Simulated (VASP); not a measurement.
Geometry relaxation of WC (part 2 of 3)

The same run, continued: WC (P-6m2, 2 atoms in the cell); Kohn-Sham DFT of a periodic cell, PBE, VASP PAW PBE potentials, recommended, no spin polarisation (VASP 6.6.1); cutoff 200 eV, 18×18×14 k-mesh, Gaussian smearing of 0.1 eV. The structure derives from an entry of the Crystallography Open Database.

Geometry of the input (Å; fractional positions):
```
2.9065  0.0000  0.0000
-1.4532  2.5171  0.0000
0.0000  0.0000  2.8366
W  0.0000  0.0000  0.0000
C  0.6667  0.3333  0.5000
```

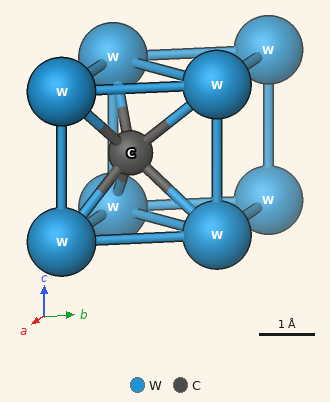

Fig. 1: The input geometry (ball-and-stick view of the cell of the calculation, seen slightly off an axis).

Parts of OUTCAR, continued:
```
   k-points           NKPTS =    296   k-points in BZ     NKDIM =    296   number of bands    NBANDS=     13
   number of dos      NEDOS =    301   number of ions     NIONS =      2
   total plane-waves  NPLWV =   2744
   dimension x,y,z NGX =    14 NGY =   14 NGZ =   14
   dimension x,y,z NGXF=    28 NGYF=   28 NGZF=   28
   ions per type =               1   1
   NGX,Y,Z   is equivalent  to a cutoff of   8.01,  8.01,  8.21 a.u.
   NGXF,Y,Z  is equivalent  to a cutoff of  16.02, 16.02, 16.41 a.u.
 SYSTEM =  WC
   PREC   = accura    normal or accurate (medium, high low for compatibility)
   ISTART =      0    job   : 0-new  1-cont  2-samecut
   ICHARG =      2    charge: 1-file 2-atom 10-const
   ISPIN  =      1    spin polarized calculation?
   LNONCOLLINEAR =      F non collinear calculations
   LSORBIT =      F    spin-orbit coupling
   LASPH  =      T    aspherical Exc in radial PAW
   ENCUT  =  200.0 eV  14.70 Ry    3.83 a.u.   3.35  3.35  3.27*2*pi/ulx,y,z
   NELM   =    100;   NELMIN=  2; NELMDL= -5     # of ELM steps
   EDIFF  = 0.1E-06   stopping-criterion for ELM
   LREAL  =      F    real-space projection
   EDIFFG = -.2E-02   stopping-criterion for IOM
   NSW    =     80    number of steps for IOM
   IBRION =      2    ionic relax: 0-MD 1-quasi-New 2-CG
   NFREE  =      1    steps in history (QN), initial steepest desc. (CG)
   ISIF   =      3    stress and relaxation
   ISYM   =      2    0-nonsym 1-usesym 2-fastsym
   POTIM  = 0.5000    time-step for ionic-motion
   TEBEG  =    0.0;   TEEND  =   0.0 temperature during run
   PSTRESS=    0.0 pullay stress
   NELECT =      18.0000    total number of electrons
   NUPDOWN=      -1.0000    fix difference up-down
   EMIN   =  10.00;   EMAX   =-10.00  energy-range for DOS
   EFERMI =   0.00;   METHOD = LEGACY
   ISMEAR =     0;   SIGMA  =   0.10  broadening in eV -4-tet -1-fermi 0-gaus
   EFERMI_NEDOS =   21; number of points for ismear=-14 and -15
   IALGO  =     68    algorithm
   IMIX   =      4    mixing-type and parameters
     AMIX     =   0.40;   BMIX     =  1.00
     AMIX_MAG =   1.60;   BMIX_MAG =  1.00
  volume/ion in A,a.u.               =      10.38        70.02
  Fermi-wavevector in a.u.,A,eV,Ry     =   1.561262  2.950358 33.164744  2.437540
  Thomas-Fermi vector in A             =   2.664353
   LORBIT       =      0    0 simple, 1 ext, 2 COOP (PROOUT), +10 PAW based schemes
   GGA     = PE    functional components
   LHFCALC =     F    Hartree Fock is set to
   AEXX    =    0.0000 exact exchange contribution
   IVDW    =     0    specifies the selected vdW correction
   LEPSILON=     F    determine dielectric tensor
   LRPA    =     F    only Hartree local field effects (RPA)
 conjugate gradient relaxation of ions
 non-spin polarized calculation
 RMM-DIIS sequential band-by-band and
 Gauss-broadening in eV      SIGMA  =   0.10
  energy-cutoff  :      200.00
  volume of cell :       20.75
 maximum number of plane-waves:       146
 NGX is ok and might be reduce to    14
   NGX =  7   NGY =  7   NGZ =  7

--------------------------------------- Ionic step        1  -------------------------------------------

 number of electron      17.9999996 magnetization

 Free energy of the ion-electron system (eV)
  ---------------------------------------------------
  ext. energy  EPLUGINS =         0.00000000
  ---------------------------------------------------
  free energy    TOTEN  =       -22.57912765 eV

  energy without entropy =      -22.57785249  energy(sigma->0) =      -22.57849007

------------------------ aborting loop because EDIFF is reached ----------------------------------------

  FORCE on cell =-STRESS in cart. coord.  units (eV):
  Direction    XX          YY          ZZ          XY          YZ          ZX
  --------------------------------------------------------------------------------------
  -------------------------------------------------------------------------------------
  Total       -3.0693262     -3.0693262     -2.9083578      0.0000000      0.0000000     -0.0000000
  in kB     -236.9650181   -236.9650188   -224.5375743      0.0000000      0.0000000     -0.0000000
  external PRESSURE =    -232.8225371 kB  Pullay stress =       0.0000000 kB

 VOLUME and BASIS-vectors are now :
 -----------------------------------------------------------------------------
  energy-cutoff  :      200.00
  volume of cell :       20.75
      direct lattice vectors                 reciprocal lattice vectors
     2.906500000  0.000000000  0.000000000     0.344056425  0.198641069  0.000000000
    -1.453250000  2.517102840  0.000000000     0.000000000  0.397282139  0.000000000
     0.000000000  0.000000000  2.836600000     0.000000000  0.000000000  0.352534725

 POSITION                                       TOTAL-FORCE (eV/Angst)
 -----------------------------------------------------------------------------------
      0.00000      0.00000      0.00000        -0.000000      0.000000      0.000000
      1.45325      0.83903      1.41830         0.000000     -0.000000      0.000000
 -----------------------------------------------------------------------------------
    total drift:                               -0.000003      0.000002     -0.000000

  FREE ENERGIE OF THE ION-ELECTRON SYSTEM (eV)
  ---------------------------------------------------
  free  energy   TOTEN  =       -22.5791276516 eV

  energy  without entropy=      -22.5778524864  energy(sigma->0) =      -22.57849007

--------------------------------------- Ionic step        2  -------------------------------------------

 number of electron      18.0000009 magnetization

------------------------ aborting loop because EDIFF is reached ----------------------------------------

  FORCE on cell =-STRESS in cart. coord.  units (eV):
  Direction    XX          YY          ZZ          XY          YZ          ZX
  --------------------------------------------------------------------------------------
  -------------------------------------------------------------------------------------
  Total       13.1116971     13.1116972     14.9076812      0.0000000     -0.0000000      0.0000000
  in kB     1269.6991341   1269.6991374   1443.6170806      0.0000000     -0.0000000      0.0000000
  external PRESSURE =    1327.6717840 kB  Pullay stress =       0.0000000 kB

 VOLUME and BASIS-vectors are now :
 -----------------------------------------------------------------------------
  energy-cutoff  :      200.00
  volume of cell :       16.55
      direct lattice vectors                 reciprocal lattice vectors
     2.691313726  0.000000000 -0.000000000     0.371565749  0.214523585 -0.000000000
    -1.345656863  2.330746059 -0.000000000    -0.000000000  0.429047170 -0.000000000
     0.000000000  0.000000000  2.637602727     0.000000000  0.000000000  0.379132153

 POSITION                                       TOTAL-FORCE (eV/Angst)
 -----------------------------------------------------------------------------------
      2.69131      0.00000     -0.00000        -0.000000     -0.000000     -0.000000
      1.34566      0.77692      1.31880         0.000000      0.000000      0.000000
 -----------------------------------------------------------------------------------
    total drift:                               -0.000003      0.000002      0.000000

  FREE ENERGIE OF THE ION-ELECTRON SYSTEM (eV)
  ---------------------------------------------------
  free  energy   TOTEN  =       -21.4808256166 eV

  energy  without entropy=      -21.4796941729  energy(sigma->0) =      -21.48025989

--------------------------------------- Ionic step        3  -------------------------------------------

 number of electron      18.0000001 magnetization

------------------------ aborting loop because EDIFF is reached ----------------------------------------

  FORCE on cell =-STRESS in cart. coord.  units (eV):
  Direction    XX          YY          ZZ          XY          YZ          ZX
  --------------------------------------------------------------------------------------
  -------------------------------------------------------------------------------------
  Total       -0.3838822     -0.3838822      0.0659635     -0.0000000      0.0000000      0.0000000
  in kB      -30.9549491    -30.9549492      5.3190736     -0.0000000      0.0000000      0.0000000
  external PRESSURE =     -18.8636082 kB  Pullay stress =       0.0000000 kB

 VOLUME and BASIS-vectors are now :
 -----------------------------------------------------------------------------
  energy-cutoff  :      200.00
  volume of cell :       19.87
      direct lattice vectors                 reciprocal lattice vectors
     2.863917475  0.000000000 -0.000000000     0.349172072  0.201594590 -0.000000000
    -1.431958738  2.480225292 -0.000000000    -0.000000000  0.403189179 -0.000000000
     0.000000000  0.000000000  2.797221065     0.000000000  0.000000000  0.357497665

 POSITION                                       TOTAL-FORCE (eV/Angst)
 -----------------------------------------------------------------------------------
      0.00000      0.00000      2.79722         0.000000      0.000000     -0.000000
      1.43196      0.82674      1.39861        -0.000000     -0.000000      0.000000
 -----------------------------------------------------------------------------------
    total drift:                               -0.000003      0.000002      0.000000

  FREE ENERGIE OF THE ION-ELECTRON SYSTEM (eV)
  ---------------------------------------------------
  free  energy   TOTEN  =       -22.6506182087 eV

  energy  without entropy=      -22.6494773675  energy(sigma->0) =      -22.65004779

[... ionic steps 4 to 7 ...]

--------------------------------------- Ionic step        8  -------------------------------------------

 number of electron      17.9999997 magnetization

------------------------ aborting loop because EDIFF is reached ----------------------------------------

  FORCE on cell =-STRESS in cart. coord.  units (eV):
  Direction    XX          YY          ZZ          XY          YZ          ZX
  --------------------------------------------------------------------------------------
  -------------------------------------------------------------------------------------
  Total        0.0259031      0.0259031      0.0248043     -0.0000000     -0.0000000      0.0000000
  in kB        2.0977400      2.0977400      2.0087548     -0.0000000     -0.0000000      0.0000000
  external PRESSURE =       2.0680782 kB  Pullay stress =       0.0000000 kB

 VOLUME and BASIS-vectors are now :
 -----------------------------------------------------------------------------
  energy-cutoff  :      200.00
  volume of cell :       19.78
      direct lattice vectors                 reciprocal lattice vectors
     2.855705275  0.000000000 -0.000000000     0.350176192  0.202174319 -0.000000000
    -1.427852638  2.473113318  0.000000000    -0.000000000  0.404348637 -0.000000000
     0.000000000  0.000000000  2.801261720     0.000000000 -0.000000000  0.356981996

 POSITION                                       TOTAL-FORCE (eV/Angst)
 -----------------------------------------------------------------------------------
      0.00000      0.00000      0.00000        -0.000000      0.000000     -0.000000
      1.42785      0.82437      1.40063         0.000000     -0.000000      0.000000
 -----------------------------------------------------------------------------------
    total drift:                               -0.000004      0.000002     -0.000000

  FREE ENERGIE OF THE ION-ELECTRON SYSTEM (eV)
  ---------------------------------------------------
  free  energy   TOTEN  =       -22.6517191638 eV

  energy  without entropy=      -22.6506167525  energy(sigma->0) =      -22.65116796

--------------------------------------- Ionic step        9  -------------------------------------------

 number of electron      17.9999997 magnetization

------------------------ aborting loop because EDIFF is reached ----------------------------------------

  FORCE on cell =-STRESS in cart. coord.  units (eV):
  Direction    XX          YY          ZZ          XY          YZ          ZX
  --------------------------------------------------------------------------------------
  -------------------------------------------------------------------------------------
  Total       -0.0627106     -0.0627106     -0.0741370      0.0000000      0.0000000     -0.0000000
  in kB       -5.0715491     -5.0715491     -5.9956271      0.0000000      0.0000000     -0.0000000
  external PRESSURE =      -5.3795751 kB  Pullay stress =       0.0000000 kB

 VOLUME and BASIS-vectors are now :
 -----------------------------------------------------------------------------
  energy-cutoff  :      200.00
  volume of cell :       19.81
      direct lattice vectors                 reciprocal lattice vectors
     2.857036017  0.000000000 -0.000000000     0.350013088  0.202080151 -0.000000000
    -1.428518008  2.474265774 -0.000000000    -0.000000000  0.404160301 -0.000000000
     0.000000000  0.000000000  2.802521821     0.000000000  0.000000000  0.356821486

 POSITION                                       TOTAL-FORCE (eV/Angst)
 -----------------------------------------------------------------------------------
      2.85704      0.00000      2.80252        -0.000000     -0.000000     -0.000000
      1.42852      0.82476      1.40126         0.000000      0.000000      0.000000
 -----------------------------------------------------------------------------------
    total drift:                               -0.000004      0.000002      0.000000

  FREE ENERGIE OF THE ION-ELECTRON SYSTEM (eV)
  ---------------------------------------------------
  free  energy   TOTEN  =       -22.6516894419 eV

  energy  without entropy=      -22.6505846488  energy(sigma->0) =      -22.65113705

--------------------------------------- Ionic step       10  -------------------------------------------

 number of electron      17.9999997 magnetization

 Free energy of the ion-electron system (eV)
  ---------------------------------------------------
  ext. energy  EPLUGINS =         0.00000000
  ---------------------------------------------------
  free energy    TOTEN  =       -22.65172365 eV

  energy without entropy =      -22.65062063  energy(sigma->0) =      -22.65117214

 E-fermi :  11.8935     XC(G=0): -14.0754

 val. band max:       11.8887143741   @ k =   0.0000   0.0000   0.0000
 cond. band min:      11.9354342077   @ k =   0.3333   0.2222   0.0000
 fundamental gap:      0.0467198336
 Fermi energy:        11.8934541099

 k-point     1 :       0.0000    0.0000    0.0000
  band No.  band energies     occupation
      1     -61.9829      2.00000
      2     -26.0027      2.00000
      3     -25.8666      2.00000
      4     -25.8666      2.00000
      5      -3.2218      2.00000
      6       7.2479      2.00000
      7       8.3396      2.00000
      8       8.3396      2.00000
      9      11.8887      1.05344
     10      15.3095      0.00000
     11      15.3095      0.00000
     12      17.8669      0.00000
     13      17.8669      0.00000

 k-point     2 :       0.0556    0.0000    0.0000
  band No.  band energies     occupation
      1     -61.9807      2.00000
      2     -25.9987      2.00000
      3     -25.8983      2.00000
      4     -25.8737      2.00000
      5      -3.1351      2.00000
      6       7.2861      2.00000
      7       8.2078      2.00000
      8       8.4226      2.00000
      9      11.6150      1.99992
     10      15.2766      0.00000
     11      15.6146      0.00000
     12      17.6655      0.00000
     13      17.8032      0.00000

 k-point     3 :       0.1111    0.0000    0.0000
  band No.  band energies     occupation
      1     -61.9742      2.00000
      2     -25.9888      2.00000
      3     -25.9868      2.00000
      4     -25.8940      2.00000
      5      -2.8825      2.00000
      6       7.2768      2.00000
      7       7.9721      2.00000
      8       8.6653      2.00000
      9      10.9985      2.00000
     10      15.1834      0.00000
     11      16.3133      0.00000
     12      17.1379      0.00000
     13      17.6308      0.00000

 k-point     4 :       0.1667    0.0000    0.0000
  band No.  band energies     occupation
      1     -61.9642      2.00000
      2     -26.1250      2.00000
      3     -25.9686      2.00000
      4     -25.9249      2.00000
      5      -2.4841      2.00000
      6       6.9324      2.00000
      7       8.0743      2.00000
      8       9.0636      2.00000
      9      10.3318      2.00000
     10      15.0486      0.00000
     11      16.6150      0.00000
     12      17.1877      0.00000
     13      17.4586      0.00000

 k-point     5 :       0.2222    0.0000    0.0000
  band No.  band energies     occupation
      1     -61.9522      2.00000
      2     -26.2884      2.00000
      3     -25.9625      2.00000
      4     -25.9462      2.00000
      5      -1.9748      2.00000
      6       6.3575      2.00000
      7       8.3265      2.00000
      8       9.5278      2.00000
      9       9.6521      2.00000
     10      14.8826      0.00000
     11      15.9876      0.00000
     12      17.1655      0.00000
     13      17.9259      0.00000

 [... the levels of 18 k-points are left out ...]

 k-point    24 :       0.3889    0.1111    0.0000
  band No.  band energies     occupation
      1     -61.9080      2.00000
      2     -26.7873      2.00000
      3     -26.1623      2.00000
      4     -25.8648      2.00000
      5       0.2914      2.00000
      6       4.6977      2.00000
      7       8.0360      2.00000
      8       8.0884      2.00000
      9      11.3996      2.00000
     10      13.7660      0.00000
     11      15.7110      0.00000
     12      17.1028      0.00000
     13      20.0283      0.00000

 [... further k-points ...]

------------------------ aborting loop because EDIFF is reached ----------------------------------------

  FORCE on cell =-STRESS in cart. coord.  units (eV):
  Direction    XX          YY          ZZ          XY          YZ          ZX
  --------------------------------------------------------------------------------------
  -------------------------------------------------------------------------------------
  Total        0.0023702      0.0023702     -0.0019780      0.0000000     -0.0000000      0.0000000
  in kB        0.1918811      0.1918811     -0.1601303      0.0000000     -0.0000000      0.0000000
  external PRESSURE =       0.0745440 kB  Pullay stress =       0.0000000 kB

 VOLUME and BASIS-vectors are now :
 -----------------------------------------------------------------------------
  energy-cutoff  :      200.00
  volume of cell :       19.79
      direct lattice vectors                 reciprocal lattice vectors
     2.856056874  0.000000000 -0.000000000     0.350133084  0.202149430 -0.000000000
    -1.428028437  2.473417811  0.000000000    -0.000000000  0.404298860 -0.000000000
     0.000000000  0.000000000  2.801594654     0.000000000  0.000000000  0.356939573

 POSITION                                       TOTAL-FORCE (eV/Angst)
 -----------------------------------------------------------------------------------
     -0.00000      0.00000      0.00000        -0.000000      0.000000      0.000000
      1.42803      0.82447      1.40080         0.000000     -0.000000     -0.000000
 -----------------------------------------------------------------------------------
    total drift:                               -0.000004      0.000002     -0.000000

  FREE ENERGIE OF THE ION-ELECTRON SYSTEM (eV)
  ---------------------------------------------------
  free  energy   TOTEN  =       -22.6517236473 eV

  energy  without entropy=      -22.6506206253  energy(sigma->0) =      -22.65117214

 reached required accuracy - stopping structural energy minimisation
```

CONTCAR:
```
WC
   1.00000000000000
     2.8560568735454157    0.0000000000000000   -0.0000000000000000
    -1.4280284367727079    2.4734178108413603    0.0000000000000000
     0.0000000000000000    0.0000000000000000    2.8015946542507488
  W               C
     1     1
Direct
     0.0000000000000000    0.0000000000000000    0.0000000000000000
     0.6666666699999979    0.3333333300000021    0.5000000000000000

  0.00000000E+00  0.00000000E+00  0.00000000E+00
  0.00000000E+00  0.00000000E+00  0.00000000E+00
```

(Continued in part 3 of 3.)

The PBE cell relaxation behind this (2 atoms in its input) took 39 s (wall time) on one MPI rank of Intel Xeon 6975P-C (Granite Rapids). Launch command: `mpirun -np 1 vasp_std > vasp.out`. The host was shared with other jobs.

A second look at the settings:

There is a fault in the input of the VASP run above. ENCUT = 200 eV lies below the default cutoff (ENMAX) of the C potential. An incomplete basis shows most in the stress, where it acts as a false pressure (Pulay stress), and so also in a relaxed cell. The usual choice for stresses is about 1.3 times the largest ENMAX.

The run was repeated with this line in the INCAR, and nothing else changed:

```
ENCUT = 520
```

|  | first run | second run |
| --- | --- | --- |
| relaxed volume per atom (Å³) | 9.90 | 10.55 |
| relaxed length of the first cell vector (Å) | 2.856 | 2.924 |
| relaxed length of the third cell vector (Å) | 2.802 | 2.850 |

With the change the relaxed volume per atom grows by 0.65 Å³ (6.6 %). As far as this setting goes, the second run's values are the better ones. The other settings and the input cell are as before, and weren't tested.

Both runs used VASP 6.6.1, the later one in a build with local bug fixes that don't change this comparison. The second took 140 s on one core of an Intel Xeon 6975P-C, on a shared host.
